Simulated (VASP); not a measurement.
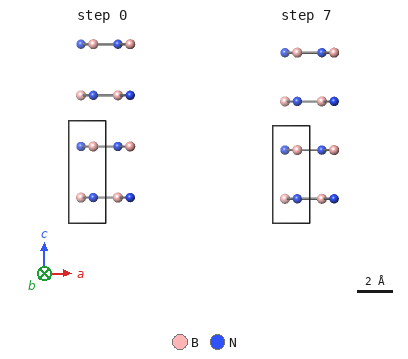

The structure of solid BN (set up in P6_3/mmc) before (left) and after (right) a relaxation, at one scale.

A ball-and-stick model of the cell of the calculation, repeated 2 × 1 × 2 with one cell outlined, seen along the b axis.

The run lets cell and atoms move.

Level of theory: Kohn-Sham DFT of a periodic cell, PBE with D3(BJ), VASP PAW PBE potentials, recommended in VASP 6.6.1.

Input
```
SYSTEM = BN
PREC = Accurate ; ENCUT = 350
EDIFF = 1E-7 ; ISMEAR = 0
SIGMA = 0.02 ; LREAL = .False.
LASPH = .True. ; NELM = 60
ALGO = Normal ; ISIF = 3
LWAVE = .False. ; LCHARG = .False.
GGA = PE ; IVDW = 12
IBRION = 2 ; NSW = 80
EDIFFG = -0.002 ; KPAR = 4
```

Command:
```bash
cat potpaw_PBE.64/B/POTCAR potpaw_PBE.64/N/POTCAR > POTCAR
mpirun -np 4 vasp_std > vasp.out
```

> Describe what moved and what it gained.

Over 7 geometry steps the energy falls by 10.8 meV per atom. All forces vanish by symmetry, so only the cell relaxes. Pressure: −4.75 GPa at the start and 0.03 GPa at the end. The atoms keep their places relative to the cell (all moves are under 0.005 Å). The volume changes by −4.9 %, with a = b 2.489 → 2.487 Å (−0.1 %), c 5.974 → 5.691 Å (−4.7 %). The space group stays P6_3/mmc (No. 194).

Cost: the PBE+D3(BJ) cell relaxation behind this (4 atoms in its input) took 31 s of wall time on 4 MPI ranks of Intel Xeon Platinum 8259CL (Skylake/Cascade Lake). The host was shared, so the time is rough.

A closer look at the VASP input:

There is a fault in the input of the VASP run above. ENCUT = 350 eV lies below the default cutoff (ENMAX) of the N potential. An incomplete basis shows most in the stress, where it acts as a false pressure (Pulay stress), and so also in a relaxed cell. The usual choice for stresses is about 1.3 times the largest ENMAX.

The run was repeated with this line in the INCAR, and nothing else changed:

```
ENCUT = 520
```

|  | first run | second run |
| --- | --- | --- |
| relaxed volume per atom (Å³) | 7.62 | 8.78 |
| relaxed length of the first cell vector (Å) | 2.487 | 2.507 |
| relaxed length of the third cell vector (Å) | 5.691 | 6.457 |
| gap on the k mesh (eV) | 4.07 | 4.23 |

With the change the relaxed volume per atom grows by 1.16 Å³ (15 %) and the gap rises by 0.16 eV. As far as this setting goes, the second run's values are the better ones. But the second run ends far from its input cell, whose plane waves it kept, so it should be relaxed again from there. The other settings and the input cell are as before, and weren't tested.

Both runs used VASP 6.6.1, the later one in a build with local bug fixes that don't change this comparison. The second took 89 s on one core of an Intel Xeon 6975P-C, on a shared host.
